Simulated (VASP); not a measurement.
# Geometry relaxation, with input and output: Al5Sn (part 1 of 2)

System: Al5Sn (P6/mmm, 6 atoms in the cell).
Method: Kohn-Sham DFT of a periodic cell, PBE, VASP PAW PBE potentials, recommended, no spin polarisation (VASP 6.6.1).

The structure was made by swapping elements on the sites of another compound; it need not be a known phase. It belongs to a series of runs on one base structure; here: species swapped into the CeFe5 type (P6/mmm, No. 191).

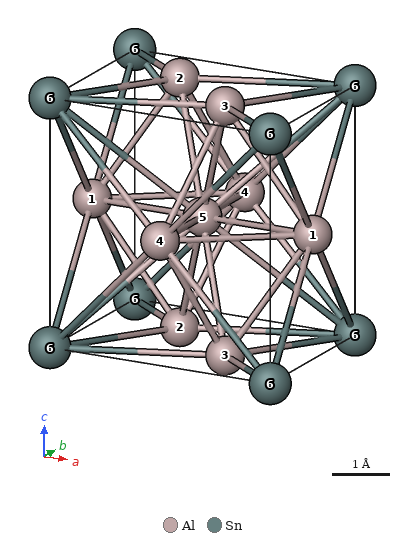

Fig. 1: The structure as given in the input (ball-and-stick view of the cell of the calculation, seen slightly off an axis; atoms are numbered from 1 in the order of the input).

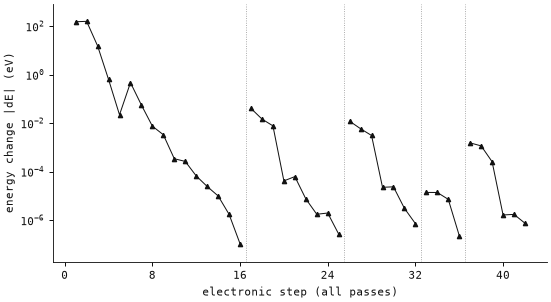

Fig. 2: Convergence of the self-consistent field: energy change |dE| against the electronic step. Each stretch between dotted lines is the SCF of one geometry step of a relaxation. The 5 ionic steps take 4 to 16 electronic steps each. The density is held fixed in the first few steps, and dE rises again when its update begins.

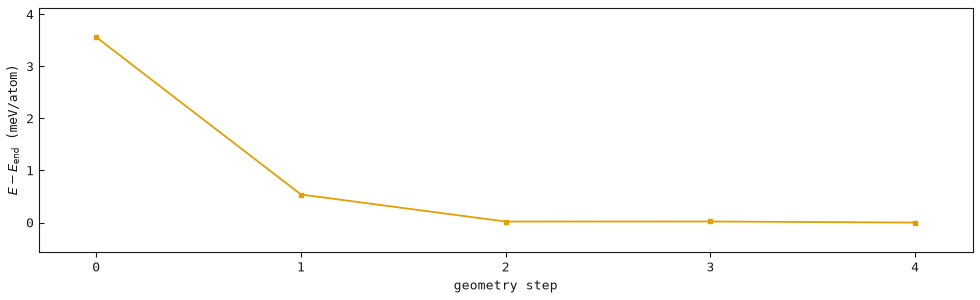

Fig. 3: Progress of the relaxation, step by step (steps are counted from 0).

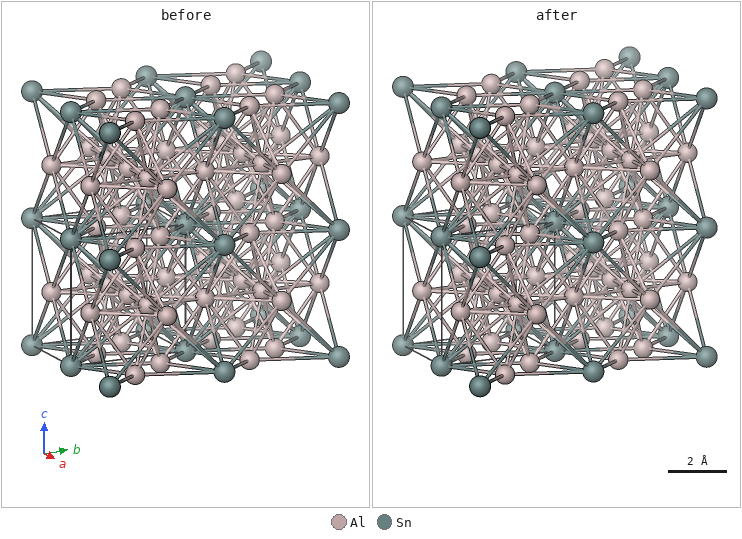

Fig. 4: Before (left) and after (right) the relaxation, at one scale (ball-and-stick view of the cell of the calculation, repeated 2 × 2 × 2, seen slightly off an axis). The atoms keep their places relative to the cell (all moves are under 0.005 Å). The volume changes by −0.4 %, with a = b 5.559 → 5.499 Å (−1.1 %), c 4.464 → 4.543 Å (+1.8 %). Distances before and after: Al2–Sn6 3.209 → 3.175 Å, Al1–Al4 2.779 → 2.749 Å, Al1–Al2 2.749 → 2.771 Å. The space group stays P6/mmm (No. 191). After 4 geometry steps the energy has fallen by 3.6 meV per atom. All forces vanish by symmetry, so only the cell relaxes. (Atoms are counted from 1 in the order of the input.)

The input that produced these results follows, with the program's output.

INCAR:
```
PREC = Accurate
ENCUT = 600
EDIFF = 1E-6
ISMEAR = 0
SIGMA = 0.1
LREAL = F
LASPH = T
NELM = 100
ALGO = Fast
ISIF = 3
LWAVE = F
LCHARG = F
GGA = PE
IBRION = 2
NSW = 100
EDIFFG = -0.01
```

KPOINTS:
```
regular mesh
0
Gamma
  9 9 8
```

POSCAR:
```
Al5Sn
1.0
    5.5589711789      0.0000000000      0.0000000000
   -2.7794855895      4.8142102598      0.0000000000
    0.0000000000      0.0000000000      4.4637568441
Al Sn
5 1
Direct
    0.0000000000      0.5000000000      0.5000000000
    0.3333333333      0.6666666667      0.0000000000
    0.6666666667      0.3333333333      0.0000000000
    0.5000000000      0.0000000000      0.5000000000
    0.5000000000      0.5000000000      0.5000000000
    0.0000000000      0.0000000000      0.0000000000
```

Command:
```bash
mpirun -np 1 vasp_std > vasp.out
```

OSZICAR:
```
N       E                     dE             d eps       ncg     rms          rms(c)
DAV:   1     0.153173948744E+03    0.15317E+03   -0.13151E+04  2160   0.171E+03
DAV:   2    -0.594573942126E+01   -0.15912E+03   -0.15482E+03  2226   0.357E+02
DAV:   3    -0.214039146371E+02   -0.15458E+02   -0.14634E+02  2758   0.983E+01
DAV:   4    -0.220434557974E+02   -0.63954E+00   -0.60551E+00  2776   0.174E+01
DAV:   5    -0.220656632787E+02   -0.22207E-01   -0.20506E-01  3144   0.323E+00    0.351E+00
RMM:   6    -0.215955904845E+02    0.47007E+00   -0.84188E-01  2351   0.502E+00    0.201E+00
RMM:   7    -0.215396277348E+02    0.55963E-01   -0.66143E-01  2223   0.273E+00    0.610E-01
RMM:   8    -0.215320839403E+02    0.75438E-02   -0.12167E-01  2298   0.271E+00    0.255E-01
RMM:   9    -0.215287444194E+02    0.33395E-02   -0.48968E-02  2511   0.142E+00    0.161E-01
RMM:  10    -0.215284024548E+02    0.34196E-03   -0.63884E-03  2839   0.597E-01    0.102E-01
RMM:  11    -0.215281374802E+02    0.26497E-03   -0.22947E-03  2317   0.309E-01    0.231E-02
RMM:  12    -0.215282043020E+02   -0.66822E-04   -0.58476E-04  2836   0.170E-01    0.192E-02
RMM:  13    -0.215281797709E+02    0.24531E-04   -0.95456E-05  2793   0.778E-02    0.152E-02
RMM:  14    -0.215281697886E+02    0.99823E-05   -0.75235E-05  2448   0.462E-02    0.854E-03
RMM:  15    -0.215281715243E+02   -0.17357E-05   -0.23838E-05  2631   0.272E-02    0.429E-03
RMM:  16    -0.215281714180E+02    0.10632E-06   -0.41220E-06  2003   0.140E-02
   1 F= -.21528171E+02 E0= -.21521469E+02  d E =-.215282E+02
       N       E                     dE             d eps       ncg     rms          rms(c)
DAV:   1    -0.215687745869E+02   -0.40603E-01   -0.80298E-01  2640   0.707E+00    0.788E-01
RMM:   2    -0.215539590129E+02    0.14816E-01   -0.18859E-02  2315   0.112E+00    0.476E-01
RMM:   3    -0.215461917803E+02    0.77672E-02   -0.12786E-02  2395   0.768E-01    0.625E-02
RMM:   4    -0.215462334394E+02   -0.41659E-04   -0.23593E-03  2697   0.419E-01    0.258E-02
RMM:   5    -0.215462961010E+02   -0.62662E-04   -0.68805E-04  2916   0.200E-01    0.182E-02
RMM:   6    -0.215463036658E+02   -0.75648E-05   -0.97165E-05  2926   0.865E-02    0.199E-02
RMM:   7    -0.215463054168E+02   -0.17510E-05   -0.23224E-05  2526   0.366E-02    0.170E-02
RMM:   8    -0.215463034483E+02    0.19685E-05   -0.71350E-06  2460   0.301E-02    0.181E-02
RMM:   9    -0.215463037145E+02   -0.26618E-06   -0.22823E-06  1398   0.117E-02
   2 F= -.21546304E+02 E0= -.21540180E+02  d E =-.181323E-01
       N       E                     dE             d eps       ncg     rms          rms(c)
DAV:   1    -0.215583772816E+02   -0.12074E-01   -0.32005E-01  2558   0.446E+00    0.498E-01
RMM:   2    -0.215524788880E+02    0.58984E-02   -0.74788E-03  2311   0.722E-01    0.300E-01
RMM:   3    -0.215493691474E+02    0.31097E-02   -0.49719E-03  2402   0.482E-01    0.388E-02
RMM:   4    -0.215493918270E+02   -0.22680E-04   -0.93801E-04  2700   0.261E-01    0.166E-02
RMM:   5    -0.215494155247E+02   -0.23698E-04   -0.26507E-04  2906   0.124E-01    0.117E-02
RMM:   6    -0.215494185945E+02   -0.30697E-05   -0.38277E-05  2866   0.533E-02    0.131E-02
RMM:   7    -0.215494193158E+02   -0.72135E-06   -0.84715E-06  2067   0.217E-02
   3 F= -.21549419E+02 E0= -.21542908E+02  d E =-.212479E-01
       N       E                     dE             d eps       ncg     rms          rms(c)
DAV:   1    -0.215494325113E+02   -0.13917E-04   -0.81206E-04  2772   0.225E-01    0.324E-02
RMM:   2    -0.215494186583E+02    0.13853E-04   -0.17669E-05  2277   0.344E-02    0.200E-02
RMM:   3    -0.215494114376E+02    0.72207E-05   -0.12801E-05  2238   0.246E-02    0.198E-03
RMM:   4    -0.215494116698E+02   -0.23217E-06   -0.26002E-06  1556   0.134E-02
   4 F= -.21549412E+02 E0= -.21542938E+02  d E =-.212403E-01
       N       E                     dE             d eps       ncg     rms          rms(c)
DAV:   1    -0.215509500684E+02   -0.15386E-02   -0.34838E-02  2790   0.257E+00    0.201E-01
RMM:   2    -0.215497923739E+02    0.11577E-02   -0.20631E-03  2565   0.557E-01    0.930E-02
RMM:   3    -0.215495346880E+02    0.25769E-03   -0.94572E-04  2352   0.351E-01    0.138E-02
RMM:   4    -0.215495330502E+02    0.16378E-05   -0.11514E-04  2832   0.910E-02    0.713E-03
RMM:   5    -0.215495347805E+02   -0.17304E-05   -0.22928E-05  2910   0.452E-02    0.504E-03
RMM:   6    -0.215495355265E+02   -0.74596E-06   -0.51238E-06  1954   0.262E-02
   5 F= -.21549536E+02 E0= -.21543061E+02  d E =-.123857E-03
```

Parts of OUTCAR:
```
PREC = Accurate
   ENCUT = 600
   EDIFF = 1E-6
   ISMEAR = 0
   LREAL = F
   LASPH = T
   NELM = 100
   ISIF = 3
   GGA = PE
   IBRION = 2
   NSW = 100
   EDIFFG = -0.01

 ion  position               nearest neighbor table
   1  0.000  0.500  0.500-   2 2.75   3 2.75   2 2.75   3 2.75   4 2.78   4 2.78   5 2.78   5 2.78

   2  0.333  0.667  0.000-   4 2.75   4 2.75   1 2.75   1 2.75   5 2.75   5 2.75   3 3.21   3 3.21
                             6 3.21   6 3.21   6 3.21   3 3.21
   3  0.667  0.333  0.000-   4 2.75   4 2.75   1 2.75   1 2.75   5 2.75   5 2.75   2 3.21   2 3.21
                             6 3.21   6 3.21   6 3.21   2 3.21
   4  0.500  0.000  0.500-   2 2.75   3 2.75   2 2.75   3 2.75   1 2.78   1 2.78   5 2.78   5 2.78

   5  0.500  0.500  0.500-   2 2.75   3 2.75   2 2.75   3 2.75   4 2.78   4 2.78   1 2.78   1 2.78

   6  0.000  0.000  0.000-   2 3.21   3 3.21   2 3.21   3 3.21   3 3.21   2 3.21

  LATTYP: Found a hexagonal cell.
 ALAT       =     5.5589711789
 C/A-ratio  =     0.8029825485

  Lattice vectors:

 A1 = (   5.5589711789,   0.0000000000,   0.0000000000)
 A2 = (  -2.7794855895,   4.8142102598,   0.0000000000)
 A3 = (   0.0000000000,   0.0000000000,   4.4637568441)

Analysis of symmetry for initial positions (statically):
=====================================================================
 Subroutine PRICEL returns:
 Original cell was already a primitive cell.

 Routine SETGRP: Setting up the symmetry group for a
 hexagonal supercell.

 Subroutine GETGRP returns: Found 24 space group operations
 (whereof 24 operations were pure point group operations)
 out of a pool of 24 trial point group operations.

The static configuration has the point symmetry D_6h.

Analysis of symmetry for dynamics (positions and initial velocities):
=====================================================================
 Subroutine PRICEL returns:
 Original cell was already a primitive cell.

 Routine SETGRP: Setting up the symmetry group for a
 hexagonal supercell.

 Subroutine GETGRP returns: Found 24 space group operations
 (whereof 24 operations were pure point group operations)
 out of a pool of 24 trial point group operations.

The dynamic configuration has the point symmetry D_6h.

 Subroutine INISYM returns: Found 24 space group operations
 (whereof 24 operations are pure point group operations),
 and found     1 'primitive' translations

----------------------------------------------------------------------------------------

                                     Primitive cell

  volume of cell :     119.4593

  direct lattice vectors                    reciprocal lattice vectors
     5.558971179  0.000000000  0.000000000     0.179889402  0.103859195  0.000000000
    -2.779485590  4.814210260  0.000000000     0.000000000  0.207718389  0.000000000
     0.000000000  0.000000000  4.463756844     0.000000000  0.000000000  0.224026540

  length of vectors
     5.558971179  5.558971179  4.463756844     0.207718389  0.207718389  0.224026540

  position of ions in fractional coordinates (direct lattice)
     0.000000000  0.500000000  0.500000000
     0.333333333  0.666666667  0.000000000
     0.666666667  0.333333333  0.000000000
     0.500000000  0.000000000  0.500000000
     0.500000000  0.500000000  0.500000000
     0.000000000  0.000000000  0.000000000

  ion indices of the primitive-cell ions
   primitive index   ion index
                 1           1
                 2           2
                 3           3
                 4           4
                 5           5
                 6           6

----------------------------------------------------------------------------------------

 KPOINTS: regular mesh

Automatic generation of k-mesh.
 Grid dimensions read from file:
 generate k-points for:    9    9    8

 Generating k-lattice:

  Cartesian coordinates                     Fractional coordinates (reciprocal lattice)
     0.019987711  0.011539911  0.000000000     0.111111111  0.000000000  0.000000000
     0.000000000  0.023079821  0.000000000     0.000000000  0.111111111  0.000000000
     0.000000000  0.000000000  0.028003317     0.000000000  0.000000000  0.125000000

  Length of vectors
     0.023079821  0.023079821  0.028003317

  Shift w.r.t. Gamma in fractional coordinates (k-lattice)
     0.000000000  0.000000000  0.000000000

 Subroutine IBZKPT returns following result:
 ===========================================

 Found     60 irreducible k-points:

 Following reciprocal coordinates:
            Coordinates               Weight
  0.000000  0.000000  0.000000      1.000000
  0.111111 -0.000000  0.000000      6.000000
  0.222222 -0.000000  0.000000      6.000000
  0.333333 -0.000000  0.000000      6.000000
  0.444444 -0.000000  0.000000      6.000000
  0.111111  0.111111  0.000000      6.000000
  0.222222  0.111111  0.000000     12.000000
  0.333333  0.111111  0.000000     12.000000
  0.444444  0.111111  0.000000      6.000000
  0.222222  0.222222  0.000000      6.000000
  0.333333  0.222222  0.000000     12.000000
  0.333333  0.333333  0.000000      2.000000
  0.000000  0.000000  0.125000      2.000000
  0.111111 -0.000000  0.125000     12.000000
  0.222222 -0.000000  0.125000     12.000000
  0.333333 -0.000000  0.125000     12.000000
  0.444444 -0.000000  0.125000     12.000000
  0.111111  0.111111  0.125000     12.000000
  0.222222  0.111111  0.125000     24.000000
  0.333333  0.111111  0.125000     24.000000
  0.444444  0.111111  0.125000     12.000000
  0.222222  0.222222  0.125000     12.000000
  0.333333  0.222222  0.125000     24.000000
  0.333333  0.333333  0.125000      4.000000
 [... further k-points ...]
   k-points           NKPTS =     60   k-points in BZ     NKDIM =     60   number of bands    NBANDS=     18
   number of dos      NEDOS =    301   number of ions     NIONS =      6
   total plane-waves  NPLWV =  82944
   dimension x,y,z NGX =    48 NGY =   48 NGZ =   36
   dimension x,y,z NGXF=    96 NGYF=   96 NGZF=   72
   ions per type =               5   1
   NGX,Y,Z   is equivalent  to a cutoff of  14.35, 14.35, 13.41 a.u.
   NGXF,Y,Z  is equivalent  to a cutoff of  28.71, 28.71, 26.82 a.u.
 SYSTEM =  unknown system
   PREC   = accura    normal or accurate (medium, high low for compatibility)
   ISTART =      0    job   : 0-new  1-cont  2-samecut
   ICHARG =      2    charge: 1-file 2-atom 10-const
   ISPIN  =      1    spin polarized calculation?
   LNONCOLLINEAR =      F non collinear calculations
   LSORBIT =      F    spin-orbit coupling
   LASPH  =      T    aspherical Exc in radial PAW
   ENCUT  =  600.0 eV  44.10 Ry    6.64 a.u.  11.10 11.10  8.92*2*pi/ulx,y,z
   NELM   =    100;   NELMIN=  2; NELMDL= -5     # of ELM steps
   EDIFF  = 0.1E-05   stopping-criterion for ELM
   LREAL  =      F    real-space projection
   EDIFFG = -.1E-01   stopping-criterion for IOM
   NSW    =    100    number of steps for IOM
   IBRION =      2    ionic relax: 0-MD 1-quasi-New 2-CG
   NFREE  =      1    steps in history (QN), initial steepest desc. (CG)
   ISIF   =      3    stress and relaxation
   ISYM   =      2    0-nonsym 1-usesym 2-fastsym
   POTIM  = 0.5000    time-step for ionic-motion
   TEBEG  =    0.0;   TEEND  =   0.0 temperature during run
   PSTRESS=    0.0 pullay stress
   NELECT =      29.0000    total number of electrons
   NUPDOWN=      -1.0000    fix difference up-down
   EMIN   =  10.00;   EMAX   =-10.00  energy-range for DOS
   EFERMI =   0.00;   METHOD = LEGACY
   ISMEAR =     0;   SIGMA  =   0.10  broadening in eV -4-tet -1-fermi 0-gaus
   EFERMI_NEDOS =   21; number of points for ismear=-14 and -15
   IALGO  =     68    algorithm
   IMIX   =      4    mixing-type and parameters
     AMIX     =   0.40;   BMIX     =  1.00
     AMIX_MAG =   1.60;   BMIX_MAG =  1.00
  volume/ion in A,a.u.               =      19.91       134.36
  Fermi-wavevector in a.u.,A,eV,Ry     =   1.021255  1.929892 14.190354  1.042962
  Thomas-Fermi vector in A             =   2.154870
   LORBIT       =      0    0 simple, 1 ext, 2 COOP (PROOUT), +10 PAW based schemes
   GGA     = PE    functional components
   LHFCALC =     F    Hartree Fock is set to
   AEXX    =    0.0000 exact exchange contribution
   IVDW    =     0    specifies the selected vdW correction
   LEPSILON=     F    determine dielectric tensor
   LRPA    =     F    only Hartree local field effects (RPA)
 conjugate gradient relaxation of ions
 non-spin polarized calculation
 RMM-DIIS sequential band-by-band and
 Gauss-broadening in eV      SIGMA  =   0.10
  energy-cutoff  :      600.00
  volume of cell :      119.46
 maximum number of plane-waves:      4008
 NGX is ok and might be reduce to    48
   NGX = 23   NGY = 23   NGZ = 17

--------------------------------------- Ionic step        1  -------------------------------------------

 number of electron      28.9999995 magnetization

 Free energy of the ion-electron system (eV)
  ---------------------------------------------------
  ext. energy  EPLUGINS =         0.00000000
  ---------------------------------------------------
  free energy    TOTEN  =       -21.52817142 eV

  energy without entropy =      -21.51476621  energy(sigma->0) =      -21.52146882

------------------------ aborting loop because EDIFF is reached ----------------------------------------

  FORCE on cell =-STRESS in cart. coord.  units (eV):
  Direction    XX          YY          ZZ          XY          YZ          ZX
  --------------------------------------------------------------------------------------
  -------------------------------------------------------------------------------------
  Total       -0.7591228     -0.7591228      1.4467750      0.0000000     -0.0000000      0.0000000
  in kB      -10.1812858    -10.1812858     19.4040135      0.0000000     -0.0000000      0.0000000
  external PRESSURE =      -0.3195194 kB  Pullay stress =       0.0000000 kB

 VOLUME and BASIS-vectors are now :
 -----------------------------------------------------------------------------
  energy-cutoff  :      600.00
  volume of cell :      119.46
      direct lattice vectors                 reciprocal lattice vectors
     5.558971179  0.000000000  0.000000000     0.179889402  0.103859195  0.000000000
    -2.779485590  4.814210260  0.000000000     0.000000000  0.207718389  0.000000000
     0.000000000  0.000000000  4.463756844     0.000000000  0.000000000  0.224026540

 POSITION                                       TOTAL-FORCE (eV/Angst)
```

(Continued in part 2 of 2.)

Time and hardware: the PBE cell relaxation behind this (6 atoms in its input) took 4.8 min (wall time) on one MPI rank of Intel Xeon Platinum 8559C (Emerald Rapids). The host was shared with other jobs, which can slow a run.

A second look at the settings:

The output of the VASP run above holds a warning:

```
Your highest band is occupied at some k-points! Unless you are
performing a calculation for an insulator or semiconductor, without
unoccupied bands, you have included TOO FEW BANDS!! Please increase
the parameter NBANDS in file INCAR to ensure that the highest band
is unoccupied at all k-points. It is always recommended to include
a few unoccupied bands to accelerate the convergence of
molecular-dynamics runs (even for insulators or semiconductors),
since the presence of unoccupied bands improves wavefunction
prediction and helps to suppress 'band-crossings'.
```

With 18 bands the highest one wasn't always empty. A run without an empty band can't tell whether further states should be occupied, and if they should, its results are off.

So the calculation was run again with this line in the INCAR, and nothing else changed:

```
NBANDS = 26
```

The warning no longer appears.

|  | first run | second run |
| --- | --- | --- |
| energy per atom, σ → 0 (eV) | -3.5905 | -3.5910 |
| relaxed length of the first cell vector (Å) | 5.499 | 5.498 |
| relaxed length of the third cell vector (Å) | 4.543 | 4.544 |

Here the values hardly move, which could only be known by checking.

Both runs used VASP 6.6.1, the later one in a build with local bug fixes. The second took 7.1 min on one core of an Intel Xeon 6975P-C, on a shared host.
